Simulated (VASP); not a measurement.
## GaN: geometry relaxation (part 3 of 3)

GaN (4 atoms in the cell); Kohn-Sham DFT of a periodic cell, PBE, VASP PAW PBE potentials, recommended, no spin polarisation (VASP 6.6.1); cutoff 250 eV, 12×12×6 k-mesh, Gaussian smearing of 0.02 eV. The structure derives from an entry of the Crystallography Open Database.

Geometry of the input (Å; fractional positions):
```
3.0644  0.0000  -0.0000
-1.5322  2.6538  0.0000
-0.0000  -0.0000  4.9921
Ga 0.3333  0.6667  0.9994
Ga 0.6667  0.3333  0.4994
N  0.3333  0.6667  0.3756
N  0.6667  0.3333  0.8756
```

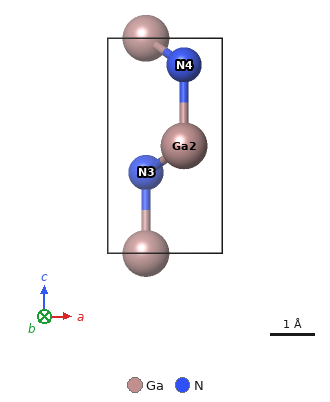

Fig. 1: The geometry at step 4, counting from 0 (ball-and-stick view of the cell of the calculation, along the b axis; atoms are numbered from 1 in the order of the input).

Parts of OUTCAR, continued:
```
  FORCE on cell =-STRESS in cart. coord.  units (eV):
  Direction    XX          YY          ZZ          XY          YZ          ZX
  --------------------------------------------------------------------------------------
  -------------------------------------------------------------------------------------
  Total       -0.1480807     -0.1480807     -0.1261612     -0.0000000      0.0000000      0.0000000
  in kB       -6.0238688     -6.0238688     -5.1321938     -0.0000000      0.0000000      0.0000000
  external PRESSURE =      -5.7266438 kB  Pullay stress =       0.0000000 kB

 VOLUME and BASIS-vectors are now :
 -----------------------------------------------------------------------------
  energy-cutoff  :      250.00
  volume of cell :       39.39
      direct lattice vectors                 reciprocal lattice vectors
     3.032370574 -0.000000000  0.000000000     0.329774998  0.190395684 -0.000000000
    -1.516185287  2.626109947 -0.000000000     0.000000000  0.380791368 -0.000000000
     0.000000000  0.000000000  4.945820041    -0.000000000  0.000000000  0.202190939

 POSITION                                       TOTAL-FORCE (eV/Angst)
 -----------------------------------------------------------------------------------
     -0.00000      1.75074      4.94347         0.000000     -0.000000      0.005944
      1.51619      0.87537      2.47056        -0.000000      0.000000      0.005944
     -0.00000      1.75074      1.85704        -0.000000     -0.000000     -0.005944
      1.51619      0.87537      4.32995         0.000000     -0.000000     -0.005944
 -----------------------------------------------------------------------------------
    total drift:                               -0.000016     -0.000006     -0.011144

  FREE ENERGIE OF THE ION-ELECTRON SYSTEM (eV)
  ---------------------------------------------------
  free  energy   TOTEN  =       -23.7456858908 eV

  energy  without entropy=      -23.7456858908  energy(sigma->0) =      -23.74568589

--------------------------------------- Ionic step        7  -------------------------------------------

 number of electron      35.9999949 magnetization

------------------------ aborting loop because EDIFF is reached ----------------------------------------

  FORCE on cell =-STRESS in cart. coord.  units (eV):
  Direction    XX          YY          ZZ          XY          YZ          ZX
  --------------------------------------------------------------------------------------
  -------------------------------------------------------------------------------------
  Total       -0.0402754     -0.0402754      0.0058089     -0.0000000     -0.0000000      0.0000000
  in kB       -1.6400933     -1.6400933      0.2365506     -0.0000000     -0.0000000      0.0000000
  external PRESSURE =      -1.0145453 kB  Pullay stress =       0.0000000 kB

 VOLUME and BASIS-vectors are now :
 -----------------------------------------------------------------------------
  energy-cutoff  :      250.00
  volume of cell :       39.34
      direct lattice vectors                 reciprocal lattice vectors
     3.031691850 -0.000000000  0.000000000     0.329848827  0.190438309 -0.000000000
    -1.515845925  2.625522155 -0.000000000     0.000000000  0.380876618 -0.000000000
     0.000000000  0.000000000  4.942890901    -0.000000000  0.000000000  0.202310757

 POSITION                                       TOTAL-FORCE (eV/Angst)
 -----------------------------------------------------------------------------------
     -0.00000      1.75035      4.94017         0.000000      0.000000      0.011356
      1.51585      0.87517      2.46872        -0.000000     -0.000000      0.011356
     -0.00000      1.75035      1.85631        -0.000000      0.000000     -0.011356
      1.51585      0.87517      4.32775         0.000000     -0.000000     -0.011356
 -----------------------------------------------------------------------------------
    total drift:                               -0.000016     -0.000006     -0.010446

  FREE ENERGIE OF THE ION-ELECTRON SYSTEM (eV)
  ---------------------------------------------------
  free  energy   TOTEN  =       -23.7457513592 eV

  energy  without entropy=      -23.7457513592  energy(sigma->0) =      -23.74575136

--------------------------------------- Ionic step        8  -------------------------------------------

 number of electron      35.9999950 magnetization

------------------------ aborting loop because EDIFF is reached ----------------------------------------

  FORCE on cell =-STRESS in cart. coord.  units (eV):
  Direction    XX          YY          ZZ          XY          YZ          ZX
  --------------------------------------------------------------------------------------
  -------------------------------------------------------------------------------------
  Total       -0.0086836     -0.0086836     -0.0011705     -0.0000000      0.0000000      0.0000000
  in kB       -0.3536896     -0.3536896     -0.0476733     -0.0000000      0.0000000      0.0000000
  external PRESSURE =      -0.2516842 kB  Pullay stress =       0.0000000 kB

 VOLUME and BASIS-vectors are now :
 -----------------------------------------------------------------------------
  energy-cutoff  :      250.00
  volume of cell :       39.34
      direct lattice vectors                 reciprocal lattice vectors
     3.030885745 -0.000000000  0.000000000     0.329936555  0.190488959  0.000000000
    -1.515442873  2.624824048 -0.000000000     0.000000000  0.380977918  0.000000000
    -0.000000000 -0.000000000  4.944473293    -0.000000000  0.000000000  0.202246011

 POSITION                                       TOTAL-FORCE (eV/Angst)
 -----------------------------------------------------------------------------------
     -0.00000      1.74988      4.94233         0.000000     -0.000000      0.003140
      1.51544      0.87494      2.47009        -0.000000      0.000000      0.003140
     -0.00000      1.74988      1.85632         0.000000      0.000000     -0.003140
      1.51544      0.87494      4.32856         0.000000     -0.000000     -0.003140
 -----------------------------------------------------------------------------------
    total drift:                               -0.000016     -0.000006     -0.010819

  FREE ENERGIE OF THE ION-ELECTRON SYSTEM (eV)
  ---------------------------------------------------
  free  energy   TOTEN  =       -23.7457825081 eV

  energy  without entropy=      -23.7457825081  energy(sigma->0) =      -23.74578251

--------------------------------------- Ionic step        9  -------------------------------------------

 number of electron      35.9999950 magnetization

 Free energy of the ion-electron system (eV)
  ---------------------------------------------------
  ext. energy  EPLUGINS =         0.00000000
  ---------------------------------------------------
  free energy    TOTEN  =       -23.74578436 eV

  energy without entropy =      -23.74578436  energy(sigma->0) =      -23.74578436

 E-fermi :   7.3860     XC(G=0): -12.5028

 val. band max:        7.2410110031   @ k =   0.0000   0.0000   0.0000
 cond. band min:       9.8047288469   @ k =   0.0000   0.0000   0.0000
 fundamental gap:      2.5637178437
 Fermi energy:         7.3859751093

 k-point     1 :       0.0000    0.0000    0.0000
  band No.  band energies     occupation
      1     -10.4780      2.00000
      2      -9.0641      2.00000
      3      -6.5718      2.00000
      4      -6.5438      2.00000
      5      -6.5438      2.00000
      6      -6.4477      2.00000
      7      -6.4477      2.00000
      8      -6.1400      2.00000
      9      -6.1400      2.00000
     10      -5.9931      2.00000
     11      -5.9931      2.00000
     12      -4.8389      2.00000
     13      -1.0958      2.00000
     14       5.9231      2.00000
     15       5.9232      2.00000
     16       7.0777      2.00000
     17       7.2410      2.00000
     18       7.2410      2.00000
     19       9.8047      0.00000
     20      12.2892      0.00000
     21      17.1603      0.00000
     22      17.9099      0.00000

 k-point     2 :       0.0833   -0.0000    0.0000
  band No.  band energies     occupation
      1     -10.3907      2.00000
      2      -9.0308      2.00000
      3      -6.5642      2.00000
      4      -6.5251      2.00000
      5      -6.5241      2.00000
      6      -6.4363      2.00000
      7      -6.4273      2.00000
      8      -6.1472      2.00000
      9      -6.1393      2.00000
     10      -6.0105      2.00000
     11      -5.9876      2.00000
     12      -4.7815      2.00000
     13      -0.9538      2.00000
     14       5.4296      2.00000
     15       5.8027      2.00000
     16       6.6126      2.00000
     17       7.0146      2.00000
     18       7.1660      2.00000
     19      10.3620      0.00000
     20      12.7797      0.00000
     21      16.9746      0.00000
     22      17.3852      0.00000

 k-point     3 :       0.1667   -0.0000    0.0000
  band No.  band energies     occupation
      1     -10.1450      2.00000
      2      -8.9536      2.00000
      3      -6.5287      2.00000
      4      -6.4905      2.00000
      5      -6.4757      2.00000
      6      -6.3974      2.00000
      7      -6.3684      2.00000
      8      -6.1717      2.00000
      9      -6.1357      2.00000
     10      -6.0594      2.00000
     11      -5.9807      2.00000
     12      -4.6285      2.00000
     13      -0.6047      2.00000
     14       4.0516      2.00000
     15       5.3488      2.00000
     16       5.4464      2.00000
     17       6.7831      2.00000
     18       6.9798      2.00000
     19      11.3373      0.00000
     20      13.6773      0.00000
     21      15.9971      0.00000
     22      16.8688      0.00000

 k-point     4 :       0.2500    0.0000    0.0000
  band No.  band energies     occupation
      1      -9.7979      2.00000
      2      -8.8628      2.00000
      3      -6.4909      2.00000
      4      -6.4532      2.00000
      5      -6.3999      2.00000
      6      -6.2911      2.00000
      7      -6.2898      2.00000
      8      -6.2013      2.00000
      9      -6.1148      2.00000
     10      -6.0858      2.00000
     11      -5.9740      2.00000
     12      -4.4160      2.00000
     13      -0.0682      2.00000
     14       2.5057      2.00000
     15       4.1099      2.00000
     16       4.7987      2.00000
     17       6.3150      2.00000
     18       6.6549      2.00000
     19      12.1524      0.00000
     20      13.9412      0.00000
     21      15.0991      0.00000
     22      16.5951      0.00000

 k-point     5 :       0.3333   -0.0000    0.0000
  band No.  band energies     occupation
      1      -9.4410      2.00000
      2      -8.7939      2.00000
      3      -6.4769      2.00000
      4      -6.4310      2.00000
      5      -6.3373      2.00000
      6      -6.2137      2.00000
      7      -6.2118      2.00000
      8      -6.1678      2.00000
      9      -6.0691      2.00000
     10      -5.9648      2.00000
     11      -5.9056      2.00000
     12      -4.2213      2.00000
     13       0.4289      2.00000
     14       1.3396      2.00000
     15       2.9006      2.00000
     16       4.3056      2.00000
     17       5.6621      2.00000
     18       6.3511      2.00000
     19      12.6048      0.00000
     20      13.7153      0.00000
     21      14.2874      0.00000
     22      16.7073      0.00000

 [... the levels of 18 k-points are left out ...]

 k-point    24 :       0.3333   -0.0000    0.1667
  band No.  band energies     occupation
      1      -9.3801      2.00000
      2      -8.8144      2.00000
      3      -6.4857      2.00000
      4      -6.4174      2.00000
      5      -6.3634      2.00000
      6      -6.2266      2.00000
      7      -6.2245      2.00000
      8      -6.1494      2.00000
      9      -6.0655      2.00000
     10      -5.9754      2.00000
     11      -5.8568      2.00000
     12      -4.4550      2.00000
     13       0.4002      2.00000
     14       1.8255      2.00000
     15       2.6832      2.00000
     16       4.4055      2.00000
     17       5.7709      2.00000
     18       6.1607      2.00000
     19      12.2402      0.00000
     20      13.4837      0.00000
     21      14.9627      0.00000
     22      16.4797      0.00000

 [... further k-points ...]

------------------------ aborting loop because EDIFF is reached ----------------------------------------

  FORCE on cell =-STRESS in cart. coord.  units (eV):
  Direction    XX          YY          ZZ          XY          YZ          ZX
  --------------------------------------------------------------------------------------
  -------------------------------------------------------------------------------------
  Total        0.0062191      0.0062191      0.0037449      0.0000000      0.0000000      0.0000000
  in kB        0.2533217      0.2533217      0.1525410      0.0000000      0.0000000      0.0000000
  external PRESSURE =       0.2197282 kB  Pullay stress =       0.0000000 kB

 VOLUME and BASIS-vectors are now :
 -----------------------------------------------------------------------------
  energy-cutoff  :      250.00
  volume of cell :       39.33
      direct lattice vectors                 reciprocal lattice vectors
     3.030667426 -0.000000000  0.000000000     0.329960322  0.190502681  0.000000000
    -1.515333713  2.624634978 -0.000000000     0.000000000  0.381005362  0.000000000
    -0.000000000 -0.000000000  4.944901856    -0.000000000  0.000000000  0.202228483

 POSITION                                       TOTAL-FORCE (eV/Angst)
 -----------------------------------------------------------------------------------
     -0.00000      1.74976      4.94292        -0.000000     -0.000000      0.000870
      1.51533      0.87488      2.47047         0.000000      0.000000      0.000870
     -0.00000      1.74976      1.85632         0.000000     -0.000000     -0.000870
      1.51533      0.87488      4.32877        -0.000000      0.000000     -0.000870
 -----------------------------------------------------------------------------------
    total drift:                               -0.000016     -0.000006     -0.010667

  FREE ENERGIE OF THE ION-ELECTRON SYSTEM (eV)
  ---------------------------------------------------
  free  energy   TOTEN  =       -23.7457843609 eV

  energy  without entropy=      -23.7457843609  energy(sigma->0) =      -23.74578436

 reached required accuracy - stopping structural energy minimisation
```

CONTCAR:
```
GaN
   1.00000000000000
     3.0306674256533084   -0.0000000000006350    0.0000000000000000
    -1.5153337127777546    2.6246349775421605   -0.0000000000000000
    -0.0000000000000000   -0.0000000000000000    4.9449018560021472
  Ga              N
     2     2
Direct
     0.3333333300000021    0.6666666699999979    0.9995985042673734
     0.6666666699999979    0.3333333300000021    0.4995985042673733
     0.3333333300000021    0.6666666699999979    0.3754014957326267
     0.6666666699999979    0.3333333300000021    0.8754014957326266

  0.00000000E+00  0.00000000E+00  0.00000000E+00
  0.00000000E+00  0.00000000E+00  0.00000000E+00
  0.00000000E+00  0.00000000E+00  0.00000000E+00
  0.00000000E+00  0.00000000E+00  0.00000000E+00
```

Trajectory as extended XYZ (Å, eV, eV/Å), 9 frames, from step=0 to step=8:
```
4
Lattice="3.0644 0.0000 0.0000 -1.5322 2.6538 0.0000 0.0000 0.0000 4.9921" Properties=species:S:1:pos:R:3:forces:R:3 step=0 energy=-23.69208
Ga    0.0000    1.7692    4.9891    0.0000   0.0000  -0.0049
Ga    1.5322    0.8846    2.4931    0.0000   0.0000  -0.0049
N     0.0000    1.7692    1.8750    0.0000   0.0000   0.0049
N     1.5322    0.8846    4.3711    0.0000   0.0000   0.0049
4
Lattice="2.9366 -0.0000 0.0000 -1.4683 2.5432 -0.0000 0.0000 0.0000 4.7942" Properties=species:S:1:pos:R:3:forces:R:3 step=1 energy=-23.26120
Ga    0.0000    1.6955    4.7911    0.0000   0.0000   0.1052
Ga    1.4683    0.8477    2.3940    0.0000   0.0000   0.1052
N     0.0000    1.6955    1.8009    0.0000   0.0000  -0.1052
N     1.4683    0.8477    4.1980    0.0000   0.0000  -0.1052
4
Lattice="3.0329 -0.0000 0.0000 -1.5165 2.6266 -0.0000 0.0000 0.0000 4.9434" Properties=species:S:1:pos:R:3:forces:R:3 step=2 energy=-23.74565
Ga    0.0000    1.7511    4.9404    0.0000   0.0000   0.0145
Ga    1.5165    0.8755    2.4687    0.0000   0.0000   0.0145
N     0.0000    1.7511    1.8568    0.0000   0.0000  -0.0145
N     1.5165    0.8755    4.3285    0.0000   0.0000  -0.0145
4
Lattice="3.0318 -0.0000 0.0000 -1.5159 2.6256 -0.0000 0.0000 0.0000 4.9417" Properties=species:S:1:pos:R:3:forces:R:3 step=3 energy=-23.74573
Ga    0.0000    1.7504    4.9387    0.0000   0.0000   0.0153
Ga    1.5159    0.8752    2.4678    0.0000   0.0000   0.0153
N     0.0000    1.7504    1.8561    0.0000   0.0000  -0.0153
N     1.5159    0.8752    4.3270    0.0000   0.0000  -0.0153
4
Lattice="3.0312 -0.0000 0.0000 -1.5156 2.6251 -0.0000 0.0000 0.0000 4.9407" Properties=species:S:1:pos:R:3:forces:R:3 step=4 energy=-23.74571
Ga    0.0000    1.7501    4.9377    0.0000   0.0000   0.0158
Ga    1.5156    0.8750    2.4673    0.0000   0.0000   0.0158
N     0.0000    1.7501    1.8557    0.0000   0.0000  -0.0158
N     1.5156    0.8750    4.3261    0.0000   0.0000  -0.0158
4
Lattice="3.0324 -0.0000 0.0000 -1.5162 2.6261 -0.0000 0.0000 0.0000 4.9458" Properties=species:S:1:pos:R:3:forces:R:3 step=5 energy=-23.74569
Ga    0.0000    1.7507    4.9435    0.0000   0.0000   0.0059
Ga    1.5162    0.8754    2.4706    0.0000   0.0000   0.0059
N     0.0000    1.7507    1.8570    0.0000   0.0000  -0.0059
N     1.5162    0.8754    4.3299    0.0000   0.0000  -0.0059
4
Lattice="3.0317 -0.0000 0.0000 -1.5158 2.6255 -0.0000 0.0000 0.0000 4.9429" Properties=species:S:1:pos:R:3:forces:R:3 step=6 energy=-23.74575
Ga    0.0000    1.7503    4.9402    0.0000   0.0000   0.0114
Ga    1.5158    0.8752    2.4687    0.0000   0.0000   0.0114
N     0.0000    1.7503    1.8563    0.0000   0.0000  -0.0114
N     1.5158    0.8752    4.3278    0.0000   0.0000  -0.0114
4
Lattice="3.0309 -0.0000 0.0000 -1.5154 2.6248 -0.0000 -0.0000 -0.0000 4.9445" Properties=species:S:1:pos:R:3:forces:R:3 step=7 energy=-23.74578
Ga    0.0000    1.7499    4.9423    0.0000   0.0000   0.0031
Ga    1.5154    0.8749    2.4701    0.0000   0.0000   0.0031
N     0.0000    1.7499    1.8563    0.0000   0.0000  -0.0031
N     1.5154    0.8749    4.3286    0.0000   0.0000  -0.0031
4
Lattice="3.0307 -0.0000 0.0000 -1.5153 2.6246 -0.0000 -0.0000 -0.0000 4.9449" Properties=species:S:1:pos:R:3:forces:R:3 step=8 energy=-23.74578
Ga    0.0000    1.7498    4.9429    0.0000   0.0000   0.0009
Ga    1.5153    0.8749    2.4705    0.0000   0.0000   0.0009
N     0.0000    1.7498    1.8563    0.0000   0.0000  -0.0009
N     1.5153    0.8749    4.3288    0.0000   0.0000  -0.0009
```

Key numbers:

- outcome: converged
- space group (tolerance 0.01 Å): P6₃mc (186)
- electrons treated: 36
- free energy: −23.7458 eV
- Fermi energy: 7.386 eV
- gap on the k-point mesh: 2.56 eV
- pressure: 0.02 GPa
- final volume: 39.33 Å³
- largest force (length of the vector) at the end: 0.001 eV/Å
- final cell: a = 3.031 Å, b = 3.031 Å, c = 4.945 Å, α = 90.00°, β = 90.00°, γ = 120.00°
- hardware: 4 threads of Intel Xeon (Granite Rapids), 64 GiB of memory available, shared host
- wall time: 18 s (CPU time 72 s)
- peak memory: 0.14 GiB

Follow-up:

A setting needs another look in the VASP run above. ENCUT = 250 eV lies below the default cutoff (ENMAX) of the N potential. An incomplete basis shows most in the stress, where it acts as a false pressure (Pulay stress), and so also in a relaxed cell. The usual choice for stresses is about 1.3 times the largest ENMAX.

The run was repeated with this line in the INCAR, and nothing else changed:

```
ENCUT = 520
```

|  | first run | second run |
| --- | --- | --- |
| relaxed volume per atom (Å³) | 9.83 | 11.74 |
| relaxed length of the first cell vector (Å) | 3.031 | 3.217 |
| relaxed length of the third cell vector (Å) | 4.945 | 5.241 |
| gap on the k mesh (eV) | 2.56 | 1.73 |

With the change the relaxed volume per atom grows by 1.91 Å³ (19 %) and the gap falls by 0.83 eV. As far as this setting goes, the second run's values are the better ones. But the second run ends far from its input cell, whose plane waves it kept, so it should be relaxed again from there. The other settings and the input cell are as before, and weren't tested.

Both runs used VASP 6.6.1, the later one in a build with local bug fixes that don't change this comparison. The second took 266 s on one core of an Intel Xeon 6975P-C, on a shared host.

The calculation was started with:

```sh
cat potpaw_PBE.64/Ga_d/POTCAR potpaw_PBE.64/N/POTCAR > POTCAR
mpirun -np 4 vasp_std > vasp.out
```
